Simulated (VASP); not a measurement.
## Run report: FeGe7, geometry relaxation (part 3 of 3)

The same run, continued: FeGe7 (defect cell, 8 atoms in the cell); Kohn-Sham DFT of a periodic cell, PBE, VASP PAW PBE potentials, recommended, spin-polarised (VASP 6.6.1); cutoff 450 eV, 5×5×5 k-mesh, methfessel-paxton of 0.1 eV, collinear spins. The structure derives from an entry of the Crystallography Open Database.

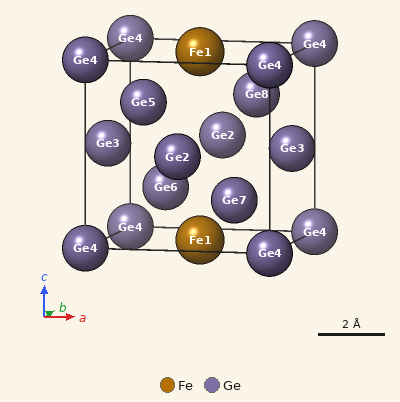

Figure 1. The geometry at step 1, counting from 0 (spheres-only view of the cell of the calculation, seen slightly off an axis; atoms are numbered from 1 in the order of the input).

## Parts of OUTCAR, continued
```
     47       1.8469      1.00000
     48       1.8469      1.00000
     49       2.8199      1.00000
     50       2.8200      1.00000
     51       2.8200      1.00000
     52       3.0457      1.00000
     53       3.0458      1.00000
     54       4.4579     -0.00000
     55       5.5373     -0.00000
     56       5.5373     -0.00000
     57       5.5374     -0.00000
     58       5.8102      0.00000
     59       5.8103      0.00000
     60       5.8675      0.00000
     61       5.8676      0.00000
     62       5.8677      0.00000
     63       7.4791      0.00000
     64       7.4791      0.00000
     65       7.4791      0.00000

 k-point     2 :       0.2000    0.0000    0.0000
  band No.  band energies     occupation
      1     -20.7777      1.00000
      2     -20.7777      1.00000
      3     -20.7772      1.00000
      4     -20.7698      1.00000
      5     -20.7668      1.00000
      6     -20.7668      1.00000
      7     -20.7315      1.00000
      8     -20.7241      1.00000
      9     -20.7241      1.00000
     10     -20.7232      1.00000
     11     -20.7230      1.00000
     12     -20.6996      1.00000
     13     -20.6927      1.00000
     14     -20.6794      1.00000
     15     -20.6780      1.00000
     16     -20.5628      1.00000
     17     -20.5622      1.00000
     18     -20.5524      1.00000
     19     -20.5517      1.00000
     20     -20.5517      1.00000
     21     -20.5424      1.00000
     22     -20.5424      1.00000
     23     -20.5372      1.00000
     24     -20.5314      1.00000
     25     -20.5214      1.00000
     26     -20.5214      1.00000
     27     -20.5151      1.00000
     28     -20.5118      1.00000
     29     -20.5101      1.00000
     30     -20.4914      1.00000
     31     -20.4914      1.00000
     32     -20.4898      1.00000
     33     -20.4762      1.00000
     34     -20.4752      1.00000
     35     -20.4752      1.00000
     36      -7.7523      1.00000
     37      -5.6020      1.00000
     38      -4.5465      1.00000
     39      -4.4458      1.00000
     40      -4.4458      1.00000
     41      -3.4539      1.00000
     42      -0.9782      1.00000
     43       0.8040      1.00000
     44       1.0736      1.00000
     45       1.0736      1.00000
     46       1.5518      1.00000
     47       1.8772      1.00000
     48       1.8772      1.00000
     49       2.4519      1.00000
     50       2.7537      1.00000
     51       2.7538      1.00000
     52       3.1310      1.00000
     53       3.4622      1.02114
     54       4.2646     -0.00000
     55       5.2188     -0.00000
     56       5.2188     -0.00000
     57       5.5870     -0.00000
     58       6.1383      0.00000
     59       6.1743      0.00000
     60       6.2254      0.00000
     61       6.2650      0.00000
     62       6.2650      0.00000
     63       7.2058      0.00000
     64       8.3448      0.00000
     65       8.3448      0.00000

 k-point     3 :       0.0000    0.2000    0.0000
  band No.  band energies     occupation
      1     -20.7777      1.00000
      2     -20.7777      1.00000
      3     -20.7772      1.00000
      4     -20.7698      1.00000
      5     -20.7668      1.00000
      6     -20.7668      1.00000
      7     -20.7315      1.00000
      8     -20.7241      1.00000
      9     -20.7241      1.00000
     10     -20.7232      1.00000
     11     -20.7230      1.00000
     12     -20.6996      1.00000
     13     -20.6927      1.00000
     14     -20.6793      1.00000
     15     -20.6780      1.00000
     16     -20.5628      1.00000
     17     -20.5622      1.00000
     18     -20.5524      1.00000
     19     -20.5517      1.00000
     20     -20.5517      1.00000
     21     -20.5424      1.00000
     22     -20.5424      1.00000
     23     -20.5372      1.00000
     24     -20.5314      1.00000
     25     -20.5214      1.00000
     26     -20.5214      1.00000
     27     -20.5151      1.00000
     28     -20.5118      1.00000
     29     -20.5101      1.00000
     30     -20.4914      1.00000
     31     -20.4914      1.00000
     32     -20.4898      1.00000
     33     -20.4762      1.00000
     34     -20.4752      1.00000
     35     -20.4752      1.00000
     36      -7.7523      1.00000
     37      -5.6021      1.00000
     38      -4.5465      1.00000
     39      -4.4458      1.00000
     40      -4.4458      1.00000
     41      -3.4539      1.00000
     42      -0.9782      1.00000
     43       0.8040      1.00000
     44       1.0735      1.00000
     45       1.0736      1.00000
     46       1.5518      1.00000
     47       1.8772      1.00000
     48       1.8772      1.00000
     49       2.4520      1.00000
     50       2.7537      1.00000
     51       2.7537      1.00000
     52       3.1311      1.00000
     53       3.4621      1.02110
     54       4.2647     -0.00000
     55       5.2187     -0.00000
     56       5.2188     -0.00000
     57       5.5871     -0.00000
     58       6.1383      0.00000
     59       6.1744      0.00000
     60       6.2254      0.00000
     61       6.2650      0.00000
     62       6.2650      0.00000
     63       7.2058      0.00000
     64       8.3448      0.00000
     65       8.3448      0.00000

 k-point     4 :       0.0000    0.0000    0.2000
  band No.  band energies     occupation
      1     -20.7778      1.00000
      2     -20.7777      1.00000
      3     -20.7772      1.00000
      4     -20.7698      1.00000
      5     -20.7668      1.00000
      6     -20.7668      1.00000
      7     -20.7315      1.00000
      8     -20.7241      1.00000
      9     -20.7241      1.00000
     10     -20.7232      1.00000
     11     -20.7230      1.00000
     12     -20.6996      1.00000
     13     -20.6927      1.00000
     14     -20.6794      1.00000
     15     -20.6780      1.00000
     16     -20.5628      1.00000
     17     -20.5622      1.00000
     18     -20.5524      1.00000
     19     -20.5517      1.00000
     20     -20.5517      1.00000
     21     -20.5424      1.00000
     22     -20.5424      1.00000
     23     -20.5372      1.00000
     24     -20.5314      1.00000
     25     -20.5214      1.00000
     26     -20.5214      1.00000
     27     -20.5151      1.00000
     28     -20.5118      1.00000
     29     -20.5101      1.00000
     30     -20.4914      1.00000
     31     -20.4914      1.00000
     32     -20.4898      1.00000
     33     -20.4762      1.00000
     34     -20.4752      1.00000
     35     -20.4752      1.00000
     36      -7.7523      1.00000
     37      -5.6020      1.00000
     38      -4.5465      1.00000
     39      -4.4458      1.00000
     40      -4.4458      1.00000
     41      -3.4539      1.00000
     42      -0.9782      1.00000
     43       0.8040      1.00000
     44       1.0736      1.00000
     45       1.0736      1.00000
     46       1.5518      1.00000
     47       1.8771      1.00000
     48       1.8772      1.00000
     49       2.4520      1.00000
     50       2.7537      1.00000
     51       2.7538      1.00000
     52       3.1311      1.00000
     53       3.4621      1.02112
     54       4.2646     -0.00000
     55       5.2187     -0.00000
     56       5.2188     -0.00000
     57       5.5870     -0.00000
     58       6.1383      0.00000
     59       6.1744      0.00000
     60       6.2254      0.00000
     61       6.2650      0.00000
     62       6.2650      0.00000
     63       7.2058      0.00000
     64       8.3448      0.00000
     65       8.3448      0.00000

 k-point     5 :       0.4000    0.0000    0.0000
  band No.  band energies     occupation
      1     -20.7813      1.00000
      2     -20.7813      1.00000
      3     -20.7803      1.00000
      4     -20.7728      1.00000
      5     -20.7662      1.00000
      6     -20.7662      1.00000
      7     -20.7359      1.00000
      8     -20.7194      1.00000
      9     -20.7193      1.00000
     10     -20.7175      1.00000
     11     -20.7121      1.00000
     12     -20.7005      1.00000
     13     -20.6914      1.00000
     14     -20.6811      1.00000
     15     -20.6801      1.00000
     16     -20.5633      1.00000
     17     -20.5613      1.00000
     18     -20.5520      1.00000
     19     -20.5495      1.00000
     20     -20.5495      1.00000
     21     -20.5449      1.00000
     22     -20.5449      1.00000
     23     -20.5442      1.00000
     24     -20.5303      1.00000
     25     -20.5258      1.00000
     26     -20.5258      1.00000
     27     -20.5171      1.00000
     28     -20.5155      1.00000
     29     -20.5038      1.00000
     30     -20.4903      1.00000
     31     -20.4903      1.00000
     32     -20.4879      1.00000
     33     -20.4765      1.00000
     34     -20.4736      1.00000
     35     -20.4736      1.00000
     36      -7.3551      1.00000
     37      -6.4982      1.00000
     38      -4.4937      1.00000
     39      -4.4116      1.00000
     40      -4.4116      1.00000
     41      -2.7131      1.00000
     42      -0.7135      1.00000
     43       0.3344      1.00000
     44       0.8276      1.00000
     45       0.8276      1.00000
     46       1.1380      1.00000
     47       1.9418      1.00000
     48       1.9529      1.00000
     49       1.9529      1.00000
     50       2.7551      1.00000
     51       2.7551      1.00000
     52       3.3226      1.00008
     53       3.7758     -0.02789
     54       3.8446     -0.00424
     55       4.5420     -0.00000
     56       4.5421     -0.00000
     57       5.5410     -0.00000
     58       6.1523      0.00000
     59       7.2575      0.00000
     60       7.4957      0.00000
     61       7.5361      0.00000
     62       7.8819      0.00000
     63       7.8819      0.00000
     64       9.6124      0.00000
     65       9.7023      0.00000

 [... the levels of 18 k-points are left out ...]

 k-point    24 :       0.4000   -0.2000    0.0000
  band No.  band energies     occupation
      1     -20.7855      1.00000
      2     -20.7832      1.00000
      3     -20.7748      1.00000
      4     -20.7711      1.00000
      5     -20.7666      1.00000
      6     -20.7658      1.00000
      7     -20.7339      1.00000
      8     -20.7250      1.00000
      9     -20.7204      1.00000
     10     -20.7142      1.00000
     11     -20.7099      1.00000
     12     -20.7016      1.00000
     13     -20.6918      1.00000
     14     -20.6828      1.00000
     15     -20.6807      1.00000
     16     -20.5633      1.00000
     17     -20.5590      1.00000
     18     -20.5513      1.00000
     19     -20.5494      1.00000
     20     -20.5481      1.00000
     21     -20.5448      1.00000
     22     -20.5429      1.00000
     23     -20.5419      1.00000
     24     -20.5323      1.00000
     25     -20.5277      1.00000
     26     -20.5239      1.00000
     27     -20.5184      1.00000
     28     -20.5174      1.00000
     29     -20.5073      1.00000
     30     -20.4949      1.00000
     31     -20.4864      1.00000
     32     -20.4842      1.00000
     33     -20.4778      1.00000
     34     -20.4742      1.00000
     35     -20.4738      1.00000
     36      -7.2228      1.00000
     37      -6.4164      1.00000
     38      -5.3242      1.00000
     39      -4.6010      1.00000
     40      -3.5866      1.00000
     41      -2.6000      1.00000
     42      -1.0167      1.00000
     43       0.1681      1.00000
     44       0.6791      1.00000
     45       1.1998      1.00000
     46       1.3308      1.00000
     47       1.5184      1.00000
     48       2.0046      1.00000
     49       2.1280      1.00000
     50       2.4661      1.00000
     51       2.8139      1.00000
     52       3.4870      1.03200
     53       3.7528     -0.03523
     54       3.9474     -0.00003
     55       4.2937     -0.00000
     56       4.8384     -0.00000
     57       6.2431      0.00000
     58       6.5199      0.00000
     59       6.8422      0.00000
     60       7.3320      0.00000
     61       7.6503      0.00000
     62       8.0427      0.00000
     63       8.5187      0.00000
     64       8.9684      0.00000
     65       9.2687      0.00000

 [... further k-points ...]

------------------------ aborting loop because EDIFF is reached ----------------------------------------

  FORCE on cell =-STRESS in cart. coord.  units (eV):
  Direction    XX          YY          ZZ          XY          YZ          ZX
  --------------------------------------------------------------------------------------
  -------------------------------------------------------------------------------------
  Total       -2.8312310     -2.8312275     -2.8312206      0.0000051      0.0000080     -0.0000013
  in kB      -23.7242130    -23.7241831    -23.7241260      0.0000431      0.0000669     -0.0000106
  external PRESSURE =     -23.7241741 kB  Pullay stress =       0.0000000 kB

 VOLUME and BASIS-vectors are now :
 -----------------------------------------------------------------------------
  energy-cutoff  :      450.00
  volume of cell :      191.20
      direct lattice vectors                 reciprocal lattice vectors
     0.000000000  0.000000000 -5.761002000     0.000000000  0.000000000 -0.173580915
     0.000000000 -5.761002000  0.000000000     0.000000000 -0.173580915  0.000000000
    -5.761002000  0.000000000  0.000000000    -0.173580915  0.000000000  0.000000000

 POSITION                                       TOTAL-FORCE (eV/Angst)
 -----------------------------------------------------------------------------------
     -5.76100     -2.88050     -2.88050        -0.000009      0.000003     -0.000004
     -2.88050     -0.00000     -2.88050        -0.000002      0.000000      0.000001
     -2.88050     -2.88050     -5.76100        -0.000001     -0.000003     -0.000003
     -5.76100     -0.00000     -5.76100         0.000002      0.000002     -0.000005
     -4.36971     -1.48921     -1.48920        -0.002572     -0.002530     -0.002636
     -1.39130     -4.27179     -1.48920         0.002585      0.002535     -0.002637
     -1.39130     -1.48921     -4.27180         0.002589     -0.002540      0.002646
     -4.36971     -4.27179     -4.27180        -0.002592      0.002533      0.002637
 -----------------------------------------------------------------------------------
    total drift:                                0.000000      0.000005      0.000004

  FREE ENERGIE OF THE ION-ELECTRON SYSTEM (eV)
  ---------------------------------------------------
  free  energy   TOTEN  =       -37.9677158027 eV

  energy  without entropy=      -37.9692375266  energy(sigma->0) =      -37.96822304

 reached required accuracy - stopping structural energy minimisation

 total charge

# of ion       s       p       d       tot
------------------------------------------
    1        0.458   0.328   6.251   7.037
    2        1.156   1.145  10.011  12.311
    3        1.156   1.145  10.011  12.311
    4        1.156   1.145  10.011  12.311
    5        1.159   1.165  10.012  12.336
    6        1.159   1.165  10.012  12.336
    7        1.159   1.165  10.012  12.336
    8        1.159   1.165  10.012  12.336
--------------------------------------------------
tot          8.559   8.423  76.335  93.317

 magnetization (x)

# of ion       s       p       d       tot
------------------------------------------
    1        0.026   0.007   2.247   2.279
    2        0.005   0.009  -0.002   0.013
    3        0.005   0.009  -0.002   0.013
    4        0.005   0.009  -0.002   0.013
    5       -0.001  -0.064   0.004  -0.062
    6       -0.001  -0.064   0.004  -0.062
    7       -0.001  -0.064   0.004  -0.062
    8       -0.001  -0.064   0.004  -0.062
--------------------------------------------------
tot          0.036  -0.222   2.258   2.072
```

## CONTCAR
```
FeGe7
   1.00000000000000
     0.0000000000000000    0.0000000000000000   -5.7610020000000004
     0.0000000000000000   -5.7610020000000004    0.0000000000000000
    -5.7610020000000004    0.0000000000000000    0.0000000000000000
  Fe              Ge
     1     7
Direct
     0.4999999847117658    0.5000000168478742    0.9999999371644597
     0.5000000094207928    0.0000000193644673    0.4999999830871833
     0.9999999655379267    0.4999999857269713    0.4999999810103175
     0.9999999456391624    0.0000000310729708    0.9999999636677993
     0.2584965183577153    0.2584985152617891    0.7584975020227739
     0.2584964740906029    0.7415016276137183    0.2415025071618042
     0.7415036542234523    0.2584982515552585    0.2415026206257915
     0.7415034480185820    0.7415015525569506    0.7584975052598706

  0.00000000E+00  0.00000000E+00  0.00000000E+00
  0.00000000E+00  0.00000000E+00  0.00000000E+00
  0.00000000E+00  0.00000000E+00  0.00000000E+00
  0.00000000E+00  0.00000000E+00  0.00000000E+00
  0.00000000E+00  0.00000000E+00  0.00000000E+00
  0.00000000E+00  0.00000000E+00  0.00000000E+00
  0.00000000E+00  0.00000000E+00  0.00000000E+00
  0.00000000E+00  0.00000000E+00  0.00000000E+00
```

## Trajectory as extended XYZ (Å, eV, eV/Å), 3 frames, from step=0 to step=2
```
8
Lattice="0.0000 0.0000 -5.7610 0.0000 -5.7610 0.0000 -5.7610 0.0000 0.0000" Properties=species:S:1:pos:R:3:forces:R:3 step=0 energy=-37.85213
Fe    0.0000   -2.8805   -2.8805    0.0000   0.0000   0.0000
Ge   -2.8805    0.0000   -2.8805    0.0000   0.0000   0.0000
Ge   -2.8805   -2.8805    0.0000    0.0000   0.0000   0.0000
Ge    0.0000    0.0000    0.0000    0.0000   0.0000   0.0000
Ge   -4.3208   -1.4403   -1.4403   -0.3931  -0.3931  -0.3930
Ge   -1.4403   -4.3208   -1.4403    0.3931   0.3931  -0.3930
Ge   -1.4403   -1.4403   -4.3208    0.3931  -0.3931   0.3930
Ge   -4.3208   -4.3208   -4.3208   -0.3931   0.3931   0.3930
8
Lattice="0.0000 0.0000 -5.7610 0.0000 -5.7610 0.0000 -5.7610 0.0000 0.0000" Properties=species:S:1:pos:R:3:forces:R:3 step=1 energy=-37.92412
Fe   -5.7610   -2.8805   -2.8805    0.0000   0.0000   0.0000
Ge   -2.8805    0.0000   -2.8805    0.0000   0.0000   0.0000
Ge   -2.8805   -2.8805   -5.7610    0.0000   0.0000   0.0000
Ge   -5.7610    0.0000   -5.7610    0.0000   0.0000   0.0000
Ge   -4.3397   -1.4592   -1.4592   -0.2409  -0.2409  -0.2408
Ge   -1.4213   -4.3018   -1.4592    0.2408   0.2409  -0.2408
Ge   -1.4213   -1.4592   -4.3018    0.2408  -0.2409   0.2408
Ge   -4.3397   -4.3018   -4.3018   -0.2407   0.2409   0.2408
8
Lattice="0.0000 0.0000 -5.7610 0.0000 -5.7610 0.0000 -5.7610 0.0000 0.0000" Properties=species:S:1:pos:R:3:forces:R:3 step=2 energy=-37.96772
Fe   -5.7610   -2.8805   -2.8805    0.0000   0.0000   0.0000
Ge   -2.8805    0.0000   -2.8805    0.0000   0.0000   0.0000
Ge   -2.8805   -2.8805   -5.7610    0.0000   0.0000   0.0000
Ge   -5.7610    0.0000   -5.7610    0.0000   0.0000   0.0000
Ge   -4.3697   -1.4892   -1.4892   -0.0026  -0.0025  -0.0026
Ge   -1.3913   -4.2718   -1.4892    0.0026   0.0025  -0.0026
Ge   -1.3913   -1.4892   -4.2718    0.0026  -0.0025   0.0026
Ge   -4.3697   -4.2718   -4.2718   -0.0026   0.0025   0.0026
```

This output came from the following input.

## INCAR
```
ALGO = Normal
AMIX = 0.2
AMIX_MAG = 0.8
BMIX = 1E-4
BMIX_MAG = 1E-4
EDIFF = 1E-6
EDIFFG = -0.025
ENCUT = 450
GGA = PE
IBRION = 2
ICORELEVEL = 1
ISIF = 2
ISMEAR = 1
ISPIN = 2
ISYM = 0
KPAR = 2
LASPH = True
LCHARG = False
LMAXMIX = 4
LORBIT = 11
LREAL = Auto
LWAVE = False
MAGMOM = 4 0 0 0 0 0 0 0
NELM = 150
NSW = 70
PREC = Normal
SIGMA = 0.1
```

## KPOINTS
```
k-points
0
Gamma
  5 5 5
```

## POSCAR
```
FeGe7
1.0
    0.0000000000      0.0000000000     -5.7610020000
    0.0000000000     -5.7610020000      0.0000000000
   -5.7610020000      0.0000000000      0.0000000000
Fe Ge
1 7
Direct
    0.5000000000      0.5000000000      0.0000000000
    0.5000000000      0.0000000000      0.5000000000
    0.0000000000      0.5000000000      0.5000000000
    0.0000000000      0.0000000000      0.0000000000
    0.2500000000      0.2500000000      0.7500000000
    0.2500000000      0.7500000000      0.2500000000
    0.7500000000      0.2500000000      0.2500000000
    0.7500000000      0.7500000000      0.7500000000
```

Launched with:
```bash
cat potpaw_PBE.64/Fe/POTCAR potpaw_PBE.64/Ge_d/POTCAR > POTCAR
mpirun -np 2 vasp_std > vasp.out
```

## Key numbers

| quantity | value |
| --- | --- |
| outcome | converged |
| electrons treated | 106 |
| free energy | −37.9677 eV |
| Fermi energy | 3.626 eV |
| gap on the k-point mesh | none (metallic) |
| net moment of the cell | 2.13 μB |
| pressure | −2.37 GPa |
| final volume | 191.20 Å³ |
| largest force (length of the vector) at the end | 0.004 eV/Å |
| hardware | 2 threads of Intel Xeon (Granite Rapids), 192 GiB of memory available, shared host |
| wall time | 10 min (CPU time 21 min) |
| peak memory | 0.72 GiB |

A closer look at the VASP input:

There is a warning in the output of the VASP run above:

```
You have a (more or less) 'small supercell' and for smaller cells
it is recommended to use the reciprocal-space projection scheme!
The real-space optimization is not efficient for small cells and it
is also less accurate ...
Therefore, set LREAL=.FALSE. in the INCAR file.
```

LREAL = Auto evaluates the projectors on a real-space grid. That approximation is meant to save time in large cells, and LREAL = .FALSE. avoids its error.

So the calculation was run again with this line in the INCAR, and nothing else changed:

```
LREAL = .FALSE.
```

The warning no longer appears.

|  | first run | second run |
| --- | --- | --- |
| energy per atom, σ → 0 (eV) | -4.7460 | -4.7455 |
| pressure (GPa) | -2.37 | -2.38 |
| size of the cell's net moment (μB) | 2.13 | 2.13 |

Here the values hardly move, which could only be known by checking.

Both runs used VASP 6.6.1, the later one in a build with local bug fixes. The second took 26 min on one core of an Intel Xeon Platinum 8375C, on a shared host.
